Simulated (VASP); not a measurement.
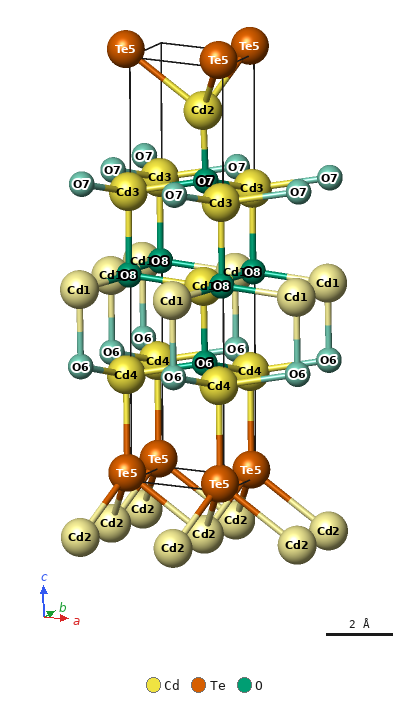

**Figure 1.** The input geometry (ball-and-stick view of the reduced cell, seen slightly off an axis; neighbours outside the cell are drawn fainter; atoms are numbered from 1 in the order of the input). An atom can appear more than once, as a periodic image.

**Geometry relaxation of Cd4TeO3 (part 1 of 4)**

System: Cd4TeO3 (8 atoms in the cell).
Method: Kohn-Sham DFT of a periodic cell, PBE, VASP PAW PBE potentials, recommended, no spin polarisation (VASP 6.6.1).

The structure was built on a prototype by a generator; it need not be a known phase.

## INCAR
```
ALGO = Fast
EDIFF = 1E-5
EDIFFG = -0.03
ENCUT = 520
GGA = PE
IBRION = 2
ISIF = 3
ISMEAR = 0
ISYM = 0
KPAR = 4
LASPH = T
LCHARG = F
LREAL = Auto
LWAVE = F
NELM = 80
NSW = 110
PREC = Normal
SIGMA = 0.15
```

## KPOINTS
```
k-points
0
Gamma
  7 7 2
```

## POSCAR
```
Cd4TeO3
1.0
    3.7811940200      0.0969577900      0.0083322200
   -1.8066290900      3.3455223200      0.0244776300
    0.0282484900      0.1121330600     13.0560669400
Cd Te O
4 1 3
Direct
    0.3253423300      0.6695960900      0.4651191700
    0.3172888100      0.6924571000      0.8812298600
    0.0184838600      0.0088146000      0.6823182900
    0.0451909000      0.0166382700      0.2496707000
    0.0222507200      0.0629954800      0.0203468100
    0.3238846800      0.6422118100      0.2826996700
    0.3085776200      0.6365141700      0.7133927700
    0.0117698500      0.0150209800      0.4861393000
```

Hardware: 4 threads of Intel Xeon (Emerald Rapids), 64 GiB of memory available, shared host.

Run as:
```bash
cat potpaw_PBE.64/Cd/POTCAR potpaw_PBE.64/Te/POTCAR potpaw_PBE.64/O/POTCAR > POTCAR
mpirun -np 4 vasp_std > vasp.out
```

## OSZICAR
```
N       E                     dE             d eps       ncg     rms          rms(c)
DAV:   1     0.575124494370E+03    0.57512E+03   -0.36805E+04  4300   0.158E+03
DAV:   2     0.121942894098E+02   -0.56293E+03   -0.54815E+03  4654   0.409E+02
DAV:   3    -0.328116965982E+02   -0.45006E+02   -0.44567E+02  4887   0.111E+02
DAV:   4    -0.335475300546E+02   -0.73583E+00   -0.73379E+00  4787   0.139E+01
DAV:   5    -0.335552693702E+02   -0.77393E-02   -0.77362E-02  4921   0.137E+00    0.196E+01
RMM:   6    -0.272983026187E+02    0.62570E+01   -0.33513E+01  4300   0.197E+01    0.170E+01
RMM:   7    -0.265740258112E+02    0.72428E+00   -0.28877E+00  4300   0.706E+00    0.822E+00
RMM:   8    -0.264783748455E+02    0.95651E-01   -0.65818E-01  4300   0.377E+00    0.306E+00
RMM:   9    -0.264791507449E+02   -0.77590E-03   -0.12058E-01  4386   0.158E+00    0.422E-01
RMM:  10    -0.264793166640E+02   -0.16592E-03   -0.17750E-02  4443   0.438E-01    0.255E-01
RMM:  11    -0.264794896330E+02   -0.17297E-03   -0.40045E-03  4306   0.251E-01    0.104E-01
RMM:  12    -0.264797045404E+02   -0.21491E-03   -0.10980E-03  4379   0.110E-01    0.491E-02
RMM:  13    -0.264797242157E+02   -0.19675E-04   -0.16277E-04  3479   0.454E-02    0.205E-02
RMM:  14    -0.264797336424E+02   -0.94267E-05   -0.47087E-05  3117   0.285E-02
   1 F= -.26479734E+02 E0= -.26471689E+02  d E =-.264797E+02
       N       E                     dE             d eps       ncg     rms          rms(c)
DAV:   1    -0.272115054607E+02   -0.73178E+00   -0.13630E+02  4312   0.640E+01    0.522E+00
RMM:   2    -0.269742894103E+02    0.23722E+00   -0.24564E+00  4300   0.878E+00    0.262E+00
RMM:   3    -0.268389576281E+02    0.13533E+00   -0.31802E-01  4300   0.319E+00    0.110E+00
RMM:   4    -0.268168738287E+02    0.22084E-01   -0.74184E-02  4302   0.137E+00    0.558E-01
RMM:   5    -0.268150404448E+02    0.18334E-02   -0.12234E-02  4423   0.504E-01    0.271E-01
RMM:   6    -0.268149310684E+02    0.10938E-03   -0.25723E-03  4338   0.248E-01    0.999E-02
RMM:   7    -0.268149613017E+02   -0.30233E-04   -0.54242E-04  4474   0.103E-01    0.326E-02
RMM:   8    -0.268149619321E+02   -0.63043E-06   -0.10849E-04  3863   0.405E-02    0.148E-02
RMM:   9    -0.268149621088E+02   -0.17671E-06   -0.21061E-05  2664   0.193E-02
   2 F= -.26814962E+02 E0= -.26809067E+02  d E =-.335228E+00
       N       E                     dE             d eps       ncg     rms          rms(c)
DAV:   1    -0.270912759258E+02   -0.27631E+00   -0.71616E+01  4345   0.464E+01    0.373E+00
RMM:   2    -0.269668833754E+02    0.12439E+00   -0.12412E+00  4300   0.622E+00    0.182E+00
RMM:   3    -0.268951916386E+02    0.71692E-01   -0.16614E-01  4300   0.225E+00    0.758E-01
RMM:   4    -0.268855753536E+02    0.96163E-02   -0.36391E-02  4302   0.950E-01    0.370E-01
RMM:   5    -0.268850795327E+02    0.49582E-03   -0.53315E-03  4431   0.331E-01    0.172E-01
RMM:   6    -0.268850957960E+02   -0.16263E-04   -0.11059E-03  4387   0.159E-01    0.495E-02
RMM:   7    -0.268851047116E+02   -0.89156E-05   -0.20630E-04  4439   0.635E-02    0.203E-02
RMM:   8    -0.268851050902E+02   -0.37855E-06   -0.37332E-05  2990   0.240E-02
   3 F= -.26885105E+02 E0= -.26879513E+02  d E =-.405371E+00
       N       E                     dE             d eps       ncg     rms          rms(c)
DAV:   1    -0.269355718058E+02   -0.50467E-01   -0.40373E+01  4318   0.335E+01    0.178E+00
RMM:   2    -0.269412182332E+02   -0.56464E-02   -0.53421E-01  4300   0.386E+00    0.764E-01
RMM:   3    -0.269374209065E+02    0.37973E-02   -0.46924E-02  4300   0.122E+00    0.420E-01
RMM:   4    -0.269358614372E+02    0.15595E-02   -0.80064E-03  4301   0.453E-01    0.237E-01
RMM:   5    -0.269356971989E+02    0.16424E-03   -0.18692E-03  4328   0.214E-01    0.435E-02
RMM:   6    -0.269357261814E+02   -0.28983E-04   -0.35529E-04  4494   0.741E-02    0.359E-02
RMM:   7    -0.269357334656E+02   -0.72842E-05   -0.52313E-05  3237   0.327E-02
   4 F= -.26935733E+02 E0= -.26930911E+02  d E =-.506284E-01
       N       E                     dE             d eps       ncg     rms          rms(c)
DAV:   1    -0.269384097756E+02   -0.26836E-02   -0.27970E+00  4558   0.889E+00    0.475E-01
RMM:   2    -0.269386703673E+02   -0.26059E-03   -0.35070E-02  4300   0.102E+00    0.220E-01
RMM:   3    -0.269384426157E+02    0.22775E-03   -0.31749E-03  4300   0.312E-01    0.119E-01
RMM:   4    -0.269383179191E+02    0.12470E-03   -0.54826E-04  4300   0.119E-01    0.675E-02
RMM:   5    -0.269383153640E+02    0.25551E-05   -0.13182E-04  4331   0.563E-02    0.135E-02
RMM:   6    -0.269383173032E+02   -0.19392E-05   -0.21621E-05  2698   0.189E-02
   5 F= -.26938317E+02 E0= -.26933684E+02  d E =-.532122E-01
       N       E                     dE             d eps       ncg     rms          rms(c)
DAV:   1    -0.270821614087E+02   -0.14385E+00   -0.10426E+01  4318   0.202E+01    0.273E+00
RMM:   2    -0.269785474099E+02    0.10361E+00   -0.37437E-01  4300   0.419E+00    0.115E+00
RMM:   3    -0.269636921902E+02    0.14855E-01   -0.40032E-02  4300   0.100E+00    0.716E-01
RMM:   4    -0.269576553591E+02    0.60368E-02   -0.10142E-02  4300   0.483E-01    0.357E-01
RMM:   5    -0.269572584694E+02    0.39689E-03   -0.22129E-03  4353   0.226E-01    0.841E-02
RMM:   6    -0.269572744977E+02   -0.16028E-04   -0.37859E-04  4401   0.871E-02    0.593E-02
RMM:   7    -0.269572820473E+02   -0.75495E-05   -0.81880E-05  3774   0.489E-02
   6 F= -.26957282E+02 E0= -.26952973E+02  d E =-.189647E-01
       N       E                     dE             d eps       ncg     rms          rms(c)
DAV:   1    -0.269842706195E+02   -0.26996E-01   -0.21885E+00  4435   0.921E+00    0.123E+00
RMM:   2    -0.269625158153E+02    0.21755E-01   -0.78950E-02  4300   0.189E+00    0.513E-01
RMM:   3    -0.269593579437E+02    0.31579E-02   -0.85616E-03  4300   0.461E-01    0.315E-01
RMM:   4    -0.269581144643E+02    0.12435E-02   -0.21299E-03  4300   0.220E-01    0.158E-01
RMM:   5    -0.269580272345E+02    0.87230E-04   -0.46638E-04  4354   0.103E-01    0.378E-02
RMM:   6    -0.269580292910E+02   -0.20565E-05   -0.81067E-05  3554   0.401E-02
   7 F= -.26958029E+02 E0= -.26953806E+02  d E =-.197120E-01
       N       E                     dE             d eps       ncg     rms          rms(c)
DAV:   1    -0.269614212551E+02   -0.33940E-02   -0.26136E-01  4462   0.317E+00    0.417E-01
RMM:   2    -0.269588442454E+02    0.25770E-02   -0.93667E-03  4300   0.639E-01    0.176E-01
RMM:   3    -0.269584667736E+02    0.37747E-03   -0.10110E-03  4300   0.158E-01    0.106E-01
RMM:   4    -0.269583320136E+02    0.13476E-03   -0.24643E-04  4300   0.752E-02    0.533E-02
RMM:   5    -0.269583274821E+02    0.45315E-05   -0.53579E-05  3197   0.357E-02
   8 F= -.26958327E+02 E0= -.26954081E+02  d E =-.200102E-01
       N       E                     dE             d eps       ncg     rms          rms(c)
DAV:   1    -0.270324952574E+02   -0.74163E-01   -0.70657E+00  4324   0.159E+01    0.181E+00
RMM:   2    -0.269821889643E+02    0.50306E-01   -0.17687E-01  4300   0.276E+00    0.862E-01
RMM:   3    -0.269723310697E+02    0.98579E-02   -0.20114E-02  4300   0.720E-01    0.499E-01
RMM:   4    -0.269682241625E+02    0.41069E-02   -0.63894E-03  4302   0.392E-01    0.225E-01
RMM:   5    -0.269681192591E+02    0.10490E-03   -0.12677E-03  4355   0.180E-01    0.614E-02
RMM:   6    -0.269681372618E+02   -0.18003E-04   -0.21689E-04  4427   0.636E-02    0.440E-02
RMM:   7    -0.269681449353E+02   -0.76735E-05   -0.41833E-05  2987   0.356E-02
   9 F= -.26968145E+02 E0= -.26963986E+02  d E =-.981745E-02
       N       E                     dE             d eps       ncg     rms          rms(c)
DAV:   1    -0.269988529179E+02   -0.30716E-01   -0.32417E+00  4354   0.108E+01    0.124E+00
RMM:   2    -0.269752148023E+02    0.23638E-01   -0.82004E-02  4300   0.190E+00    0.590E-01
RMM:   3    -0.269706712830E+02    0.45435E-02   -0.93272E-03  4300   0.489E-01    0.344E-01
RMM:   4    -0.269687482345E+02    0.19230E-02   -0.29796E-03  4302   0.268E-01    0.157E-01
RMM:   5    -0.269687015802E+02    0.46654E-04   -0.59671E-04  4351   0.124E-01    0.416E-02
RMM:   6    -0.269687105448E+02   -0.89646E-05   -0.10337E-04  3851   0.439E-02    0.308E-02
RMM:   7    -0.269687147908E+02   -0.42460E-05   -0.20692E-05  2651   0.257E-02
  10 F= -.26968715E+02 E0= -.26964273E+02  d E =-.103873E-01
       N       E                     dE             d eps       ncg     rms          rms(c)
DAV:   1    -0.269720536562E+02   -0.33431E-02   -0.32220E-01  4423   0.343E+00    0.396E-01
RMM:   2    -0.269697133228E+02    0.23403E-02   -0.80165E-03  4300   0.611E-01    0.188E-01
RMM:   3    -0.269692634441E+02    0.44988E-03   -0.91182E-04  4300   0.153E-01    0.111E-01
RMM:   4    -0.269690564731E+02    0.20697E-03   -0.29656E-04  4302   0.846E-02    0.502E-02
RMM:   5    -0.269690468640E+02    0.96091E-05   -0.58203E-05  3329   0.385E-02
  11 F= -.26969047E+02 E0= -.26964736E+02  d E =-.107194E-01
       N       E                     dE             d eps       ncg     rms          rms(c)
DAV:   1    -0.269953850054E+02   -0.26329E-01   -0.66952E+00  4300   0.146E+01    0.115E+00
RMM:   2    -0.269813677265E+02    0.14017E-01   -0.10116E-01  4300   0.201E+00    0.556E-01
RMM:   3    -0.269770317403E+02    0.43360E-02   -0.11194E-02  4301   0.572E-01    0.300E-01
RMM:   4    -0.269753059773E+02    0.17258E-02   -0.31118E-03  4315   0.278E-01    0.134E-01
RMM:   5    -0.269752575171E+02    0.48460E-04   -0.62632E-04  4431   0.124E-01    0.430E-02
RMM:   6    -0.269752624101E+02   -0.48930E-05   -0.87873E-05  3870   0.425E-02
  12 F= -.26975262E+02 E0= -.26970939E+02  d E =-.621555E-02
       N       E                     dE             d eps       ncg     rms          rms(c)
DAV:   1    -0.269784962753E+02   -0.32388E-02   -0.90557E-01  4423   0.537E+00    0.422E-01
RMM:   2    -0.269765878711E+02    0.19084E-02   -0.13841E-02  4300   0.727E-01    0.201E-01
RMM:   3    -0.269759871686E+02    0.60070E-03   -0.15461E-03  4301   0.212E-01    0.107E-01
RMM:   4    -0.269757610640E+02    0.22610E-03   -0.42545E-04  4319   0.102E-01    0.484E-02
RMM:   5    -0.269757523605E+02    0.87035E-05   -0.86061E-05  3980   0.455E-02
  13 F= -.26975752E+02 E0= -.26971387E+02  d E =-.670550E-02
       N       E                     dE             d eps       ncg     rms          rms(c)
DAV:   1    -0.269786841038E+02   -0.29230E-02   -0.15962E+00  4300   0.697E+00    0.385E-01
RMM:   2    -0.269787411223E+02   -0.57019E-04   -0.22234E-02  4300   0.830E-01    0.192E-01
RMM:   3    -0.269781763364E+02    0.56479E-03   -0.22395E-03  4300   0.265E-01    0.876E-02
RMM:   4    -0.269780402082E+02    0.13613E-03   -0.48812E-04  4313   0.110E-01    0.400E-02
RMM:   5    -0.269780370751E+02    0.31331E-05   -0.98415E-05  3859   0.436E-02
  14 F= -.26978037E+02 E0= -.26974040E+02  d E =-.228471E-02
       N       E                     dE             d eps       ncg     rms          rms(c)
DAV:   1    -0.269785956910E+02   -0.55548E-03   -0.33596E-01  4405   0.319E+00    0.176E-01
RMM:   2    -0.269786095902E+02   -0.13899E-04   -0.47062E-03  4300   0.380E-01    0.880E-02
RMM:   3    -0.269784916238E+02    0.11797E-03   -0.48009E-04  4300   0.122E-01    0.403E-02
RMM:   4    -0.269784636301E+02    0.27994E-04   -0.10487E-04  4290   0.506E-02    0.187E-02
RMM:   5    -0.269784628376E+02    0.79257E-06   -0.21095E-05  2714   0.203E-02
  15 F= -.26978463E+02 E0= -.26974627E+02  d E =-.271048E-02
       N       E                     dE             d eps       ncg     rms          rms(c)
DAV:   1    -0.269785423198E+02   -0.78690E-04   -0.13426E+00  4300   0.639E+00    0.353E-01
RMM:   2    -0.269785963073E+02   -0.53987E-04   -0.18756E-02  4300   0.761E-01    0.176E-01
RMM:   3    -0.269781208660E+02    0.47544E-03   -0.18952E-03  4300   0.244E-01    0.797E-02
RMM:   4    -0.269780079045E+02    0.11296E-03   -0.41248E-04  4312   0.101E-01    0.366E-02
RMM:   5    -0.269780054621E+02    0.24425E-05   -0.84675E-05  3628   0.401E-02
  16 F= -.26978005E+02 E0= -.26974453E+02  d E =-.225310E-02
       N       E                     dE             d eps       ncg     rms          rms(c)
DAV:   1    -0.269788369596E+02   -0.82906E-03   -0.79939E-01  4300   0.493E+00    0.272E-01
RMM:   2    -0.269788685780E+02   -0.31618E-04   -0.11228E-02  4300   0.584E-01    0.136E-01
RMM:   3    -0.269785780442E+02    0.29053E-03   -0.11156E-03  4300   0.188E-01    0.612E-02
RMM:   4    -0.269785115872E+02    0.66457E-04   -0.23870E-04  4311   0.770E-02    0.283E-02
RMM:   5    -0.269785095754E+02    0.20118E-05   -0.48097E-05  3096   0.306E-02
  17 F= -.26978510E+02 E0= -.26974745E+02  d E =-.275721E-02
       N       E                     dE             d eps       ncg     rms          rms(c)
DAV:   1    -0.269814359676E+02   -0.29244E-02   -0.12333E+00  4312   0.600E+00    0.386E-01
RMM:   2    -0.269803454824E+02    0.10905E-02   -0.15508E-02  4300   0.740E-01    0.190E-01
RMM:   3    -0.269798281192E+02    0.51736E-03   -0.16223E-03  4300   0.223E-01    0.100E-01
RMM:   4    -0.269796353479E+02    0.19277E-03   -0.42347E-04  4300   0.103E-01    0.434E-02
RMM:   5    -0.269796302617E+02    0.50861E-05   -0.78611E-05  3817   0.431E-02
  18 F= -.26979630E+02 E0= -.26975820E+02  d E =-.112069E-02
       N       E                     dE             d eps       ncg     rms          rms(c)
DAV:   1    -0.269801247663E+02   -0.48942E-03   -0.21409E-01  4432   0.249E+00    0.158E-01
RMM:   2    -0.269799382628E+02    0.18650E-03   -0.27084E-03  4300   0.306E-01    0.790E-02
RMM:   3    -0.269798485912E+02    0.89672E-04   -0.28709E-04  4300   0.933E-02    0.425E-02
RMM:   4    -0.269798146103E+02    0.33981E-04   -0.75950E-05  4111   0.433E-02    0.185E-02
RMM:   5    -0.269798131795E+02    0.14308E-05   -0.13583E-05  2534   0.183E-02
  19 F= -.26979813E+02 E0= -.26975980E+02  d E =-.130360E-02
       N       E                     dE             d eps       ncg     rms          rms(c)
DAV:   1    -0.269810372374E+02   -0.12226E-02   -0.85571E-01  4312   0.499E+00    0.319E-01
RMM:   2    -0.269802915710E+02    0.74567E-03   -0.10780E-02  4300   0.614E-01    0.158E-01
RMM:   3    -0.269799343170E+02    0.35725E-03   -0.11348E-03  4300   0.186E-01    0.835E-02
RMM:   4    -0.269798016035E+02    0.13271E-03   -0.29719E-04  4300   0.859E-02    0.362E-02
RMM:   5    -0.269797980257E+02    0.35778E-05   -0.56315E-05  3298   0.361E-02
  20 F= -.26979798E+02 E0= -.26975910E+02  d E =-.128845E-02
       N       E                     dE             d eps       ncg     rms          rms(c)
DAV:   1    -0.269803117371E+02   -0.51013E-03   -0.30225E-01  4312   0.297E+00    0.192E-01
RMM:   2    -0.269800415485E+02    0.27019E-03   -0.38248E-03  4300   0.361E-01    0.927E-02
RMM:   3    -0.269799117529E+02    0.12980E-03   -0.40001E-04  4300   0.111E-01    0.480E-02
RMM:   4    -0.269798706830E+02    0.41070E-04   -0.10232E-04  4219   0.505E-02    0.203E-02
RMM:   5    -0.269798710526E+02   -0.36962E-06   -0.17602E-05  2592   0.207E-02
  21 F= -.26979871E+02 E0= -.26976016E+02  d E =-.136148E-02
       N       E                     dE             d eps       ncg     rms          rms(c)
DAV:   1    -0.269850786947E+02   -0.52080E-02   -0.14967E+00  4300   0.661E+00    0.553E-01
RMM:   2    -0.269812751972E+02    0.38035E-02   -0.23581E-02  4300   0.945E-01    0.217E-01
RMM:   3    -0.269808256534E+02    0.44954E-03   -0.24128E-03  4300   0.256E-01    0.135E-01
RMM:   4    -0.269806580707E+02    0.16758E-03   -0.43248E-04  4300   0.104E-01    0.795E-02
RMM:   5    -0.269806513682E+02    0.67025E-05   -0.10677E-04  4241   0.511E-02    0.157E-02
RMM:   6    -0.269806540321E+02   -0.26639E-05   -0.17972E-05  2657   0.180E-02
  22 F= -.26980654E+02 E0= -.26976843E+02  d E =-.782979E-03
       N       E                     dE             d eps       ncg     rms          rms(c)
DAV:   1    -0.269811065827E+02   -0.45521E-03   -0.13283E-01  4510   0.198E+00    0.168E-01
RMM:   2    -0.269807569354E+02    0.34965E-03   -0.21144E-03  4300   0.286E-01    0.647E-02
RMM:   3    -0.269807179671E+02    0.38968E-04   -0.21795E-04  4300   0.767E-02    0.407E-02
RMM:   4    -0.269807053249E+02    0.12642E-04   -0.39101E-05  3201   0.310E-02    0.242E-02
RMM:   5    -0.269807063680E+02   -0.10431E-05   -0.89222E-06  2412   0.150E-02
  23 F= -.26980706E+02 E0= -.26976907E+02  d E =-.835315E-03
       N       E                     dE             d eps       ncg     rms          rms(c)
DAV:   1    -0.269826218299E+02   -0.19165E-02   -0.14352E+00  4300   0.637E+00    0.381E-01
RMM:   2    -0.269816227685E+02    0.99906E-03   -0.16758E-02  4300   0.780E-01    0.151E-01
RMM:   3    -0.269814945839E+02    0.12818E-03   -0.15995E-03  4302   0.218E-01    0.949E-02
RMM:   4    -0.269814109497E+02    0.83634E-04   -0.28560E-04  4300   0.858E-02    0.598E-02
RMM:   5    -0.269814007648E+02    0.10185E-04   -0.68391E-05  3857   0.391E-02    0.146E-02
RMM:   6    -0.269814007507E+02    0.14066E-07   -0.97006E-06  2524   0.133E-02
  24 F= -.26981401E+02 E0= -.26977715E+02  d E =-.694383E-03
```

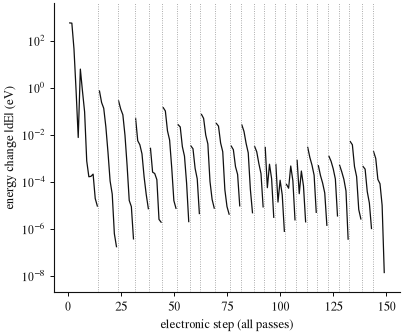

**Figure 2.** Convergence of the self-consistent field: energy change |dE| against the electronic step. Each stretch between dotted lines is the SCF of one geometry step of a relaxation. The 24 ionic steps take 5 to 14 electronic steps each. The density is held fixed in the first few steps, and dE rises again when its update begins.

Time and hardware: the PBE cell relaxation behind this (8 atoms in its input) needed 5.9 min of wall time on 4 MPI ranks of Intel Xeon Platinum 8559C (Emerald Rapids). The machine was shared, so the time is rough.

Refining the calculation:

There is a warning in the output of the VASP run above:

```
You have a (more or less) 'small supercell' and for smaller cells
it is recommended to use the reciprocal-space projection scheme!
The real-space optimization is not efficient for small cells and it
is also less accurate ...
Therefore, set LREAL=.FALSE. in the INCAR file.
```

LREAL = Auto evaluates the projectors on a real-space grid. That approximation is meant to save time in large cells, and LREAL = .FALSE. avoids its error.

So the calculation was run again with this line in the INCAR, all else as before:

```
LREAL = .FALSE.
```

The warning no longer appears.

|  | first run | second run |
| --- | --- | --- |
| energy per atom, σ → 0 (eV) | -3.3722 | -3.3721 |

Here the values hardly move, which could only be known by checking.

Both runs used VASP 6.6.1, the later one in a build with local bug fixes. The second took 21 min on one core of an Intel Xeon 6975P-C, on a shared host.
